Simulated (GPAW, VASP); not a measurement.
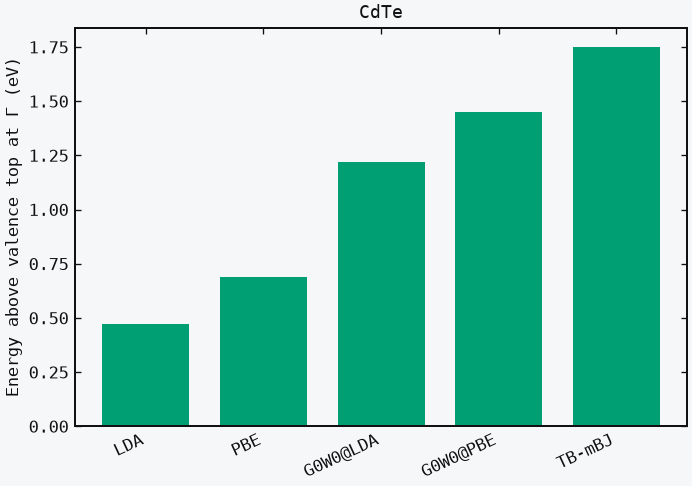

Lowest conduction level at Γ, counted from the valence-band top at Γ, by several methods on one cell of wurtzite CdTe, space group P6_3mc (No. 186), 4 atoms in the cell; a = 4.633 Å, c = 7.602 Å (hexagonal axes). All runs are without spin-orbit coupling and carry no moments.

**How do the methods rank at Γ?**

From low to high: LDA 0.47, PBE 0.69, G0W0@LDA 1.22, G0W0@PBE 1.45, TB-mBJ 1.75 eV.

```
  method  program  Γ (eV)
     LDA     VASP    0.47
     PBE     VASP    0.69
G0W0@LDA     VASP    1.22
G0W0@PBE     GPAW    1.45
  TB-mBJ     VASP    1.75
```

Settings. LDA: VASP PAW LDA potentials, release 64 (Te, Cd), 8×8×4 k mesh, 520 eV cutoff, Gaussian smearing of 0.02 eV (VASP 6.6.1). PBE: VASP PAW PBE potentials, release 64 (Te, Cd), 7×7×4 k mesh, 520 eV cutoff, Fermi-Dirac smearing of 0.05 eV (VASP 6.6.1). G0W0@LDA: LDA, VASP PAW LDA potentials, release 64 (Te_GW, Cd_GW), 4×4×2 k mesh, 500 eV cutoff, Gaussian smearing of 0.01 eV (VASP), G0W0 with GW iterations 1, cutoff of the response function 120 eV, frequency points 50 and empty bands 420. G0W0@PBE: PBE, GPAW PAW data sets (gpaw-data 1.2.1), 4×4×2 k mesh, 450 eV cutoff, Fermi-Dirac smearing of 0.001 eV (GPAW), G0W0 with response cutoff 100 eV, frequency model plasmon pole and response bands 320, extrapolated in the response cutoff. TB-mBJ: VASP PAW PBE potentials, release 64 (Te, Cd), 8×8×4 k mesh, 520 eV cutoff, Gaussian smearing of 0.02 eV (VASP).

These are five of the 10 methods that were run on this cell. The runs come from different programs and meshes, which adds differences of its own. Spin-orbit coupling is left out, which matters for Te. The usual form of CdTe is zincblende. LDA, GGA and most meta-GGA functionals understate gaps. G0W0@LDA: screening cutoff and mesh are small and nothing is extrapolated, so the quasiparticle values aren't converged. G0W0@PBE: the k mesh is coarse. G0W0@PBE: the quasiparticle gap is taken among the few k points that were corrected. G0W0@PBE: the long-wavelength limit can be off by several per cent where d states take part. TB-mBJ: the PAW data sets were made with another functional. TB-mBJ: this is a model potential built to give gaps, with no total energy. The GW runs differ in bands or cutoffs. The GW values that aren't extrapolated fall short of the basis limit.

Wall times: GPAW, 31 min on one thread. Between them, the runs used 1 to 4 threads or MPI ranks of various AMD EPYC and Intel Xeon processors. The hosts were shared with other jobs.

Refining the calculation:

There is a warning in the output of one of the VASP runs behind these results (CdTe, GW on LDA, 4×4×2 mesh):

```
Automatic setting of frequency mesh for GW failed. Frequency mesh
properly not suitable for determining QP energies. Consider
increasing number of kpoints.
```

The frequency grid, with NOMEGA = 50 and OMEGAMAX left to VASP, is too coarse for a Kohn–Sham gap of 0.46 eV. The warning speaks of k-points, but it appears when OMEGAMAX/NOMEGA is more than about half the Kohn–Sham gap, and a denser frequency grid ends it on the same k mesh.

So the calculation was run again with these lines in the INCAR, and nothing else changed:

```
NOMEGA = 144
OMEGAMAX = 30
```

The warning no longer appears. A third run, with NOMEGA = 240, tests whether that is enough.

|  | first run | second run | third run |
| --- | --- | --- | --- |
| quasiparticle gap (eV) | 1.22 | 1.22 | 1.19 |

Here the coarse grid did little harm: the three gaps lie within 0.03 eV. That could only be known by checking. The k mesh, the bands and the response cutoff are unchanged, so this says nothing about their convergence.

All runs used VASP 6.6.1, the later ones in a build with local bug fixes that don't change this comparison.

The programs were launched with these commands:

- VASP (one of its runs): `mpirun -np 1 vasp_std > vasp.out`
- GPAW (from a Python script): `OMP_NUM_THREADS=1 python run.py`
